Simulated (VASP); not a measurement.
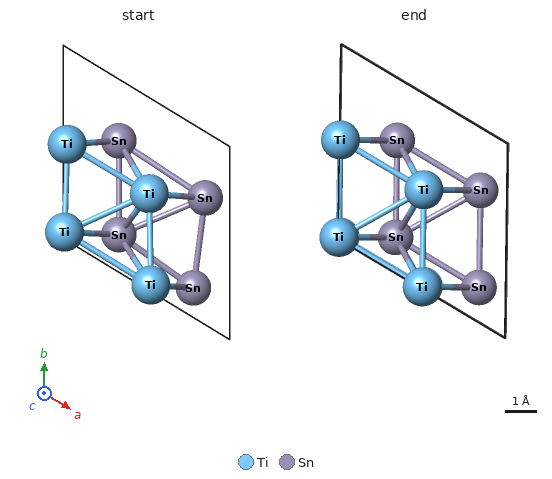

The structure of a crystal of TiSn (a generated structure, set up in P1) before (left) and after (right) a relaxation, at one scale.

A ball-and-stick model of the cell of the calculation, seen along the c axis.

The run lets cell and atoms move.

These are results of Kohn-Sham DFT of a periodic cell, PBE, VASP PAW PBE potentials, recommended (VASP 6.6.1), not measurements.

The input:
```
SYSTEM = TiSn
PREC = Normal ; ENCUT = 520
EDIFF = 1E-5 ; ISMEAR = 0
SIGMA = 0.15 ; LREAL = Auto
LASPH = .TRUE. ; NELM = 80
ALGO = Fast ; ISIF = 3
LWAVE = .FALSE. ; LCHARG = .FALSE.
GGA = PE ; IBRION = 2
NSW = 110 ; EDIFFG = -0.03
ISYM = 0 ; KPAR = 4
```

Command:
```bash
cat potpaw_PBE.64/Ti_sv/POTCAR potpaw_PBE.64/Sn_d/POTCAR > POTCAR
mpirun -np 4 vasp_std > vasp.out
```

> What changed between the two?

Over 15 geometry steps the energy falls by 217 meV per atom. The largest force component goes from 3.8 to 0.025 eV/Å. The pressure goes from 8.95 to 0.13 GPa. The atom that moves furthest relative to the cell is a Sn atom (0.38 Å roughly along [2 1 2]). By element the largest moves are Sn 0.38 Å, Ti 0.20 Å. The volume changes by +3.8 %, with a 6.355 → 6.335 Å (−0.3 %), b 6.299 → 6.344 Å (+0.7 %), c 4.518 → 4.609 Å (+2.0 %), α 89.7° → 90.1°, β 89.4° → 90.0°, γ 121.3° → 120.0°. Some distances before and after: Sn–Ti 2.438 → 2.946 Å, Sn–Ti 2.626 → 2.948 Å, Ti–Ti 2.866 → 3.180 Å, Sn–Sn 2.862 → 3.160 Å. The space group stays P1 (No. 1).

Timing: the PBE cell relaxation behind this (8 atoms in its input) took 51 min of wall time on 4 MPI ranks of Intel Xeon Platinum 8259CL (Skylake/Cascade Lake). The host was shared with other jobs.

A second look at the settings:

There is a warning in the output of the VASP run above:

```
You have a (more or less) 'small supercell' and for smaller cells
it is recommended to use the reciprocal-space projection scheme!
The real-space optimization is not efficient for small cells and it
is also less accurate ...
Therefore, set LREAL=.FALSE. in the INCAR file.
```

LREAL = Auto evaluates the projectors on a real-space grid. That approximation is meant to save time in large cells, and LREAL = .FALSE. avoids its error.

So the calculation was run again with this line in the INCAR, all else as before:

```
LREAL = .FALSE.
```

The warning no longer appears.

|  | first run | second run |
| --- | --- | --- |
| relaxed length of the first cell vector (Å) | 6.335 | 6.338 |
| relaxed length of the second cell vector (Å) | 6.344 | 6.343 |
| relaxed length of the third cell vector (Å) | 4.609 | 4.612 |

Here the values hardly move, which could only be known by checking.

Both runs used VASP 6.6.1, the later one in a build with local bug fixes. The second took 112 min on one core of an Intel Xeon 6975P-C, on a shared host.
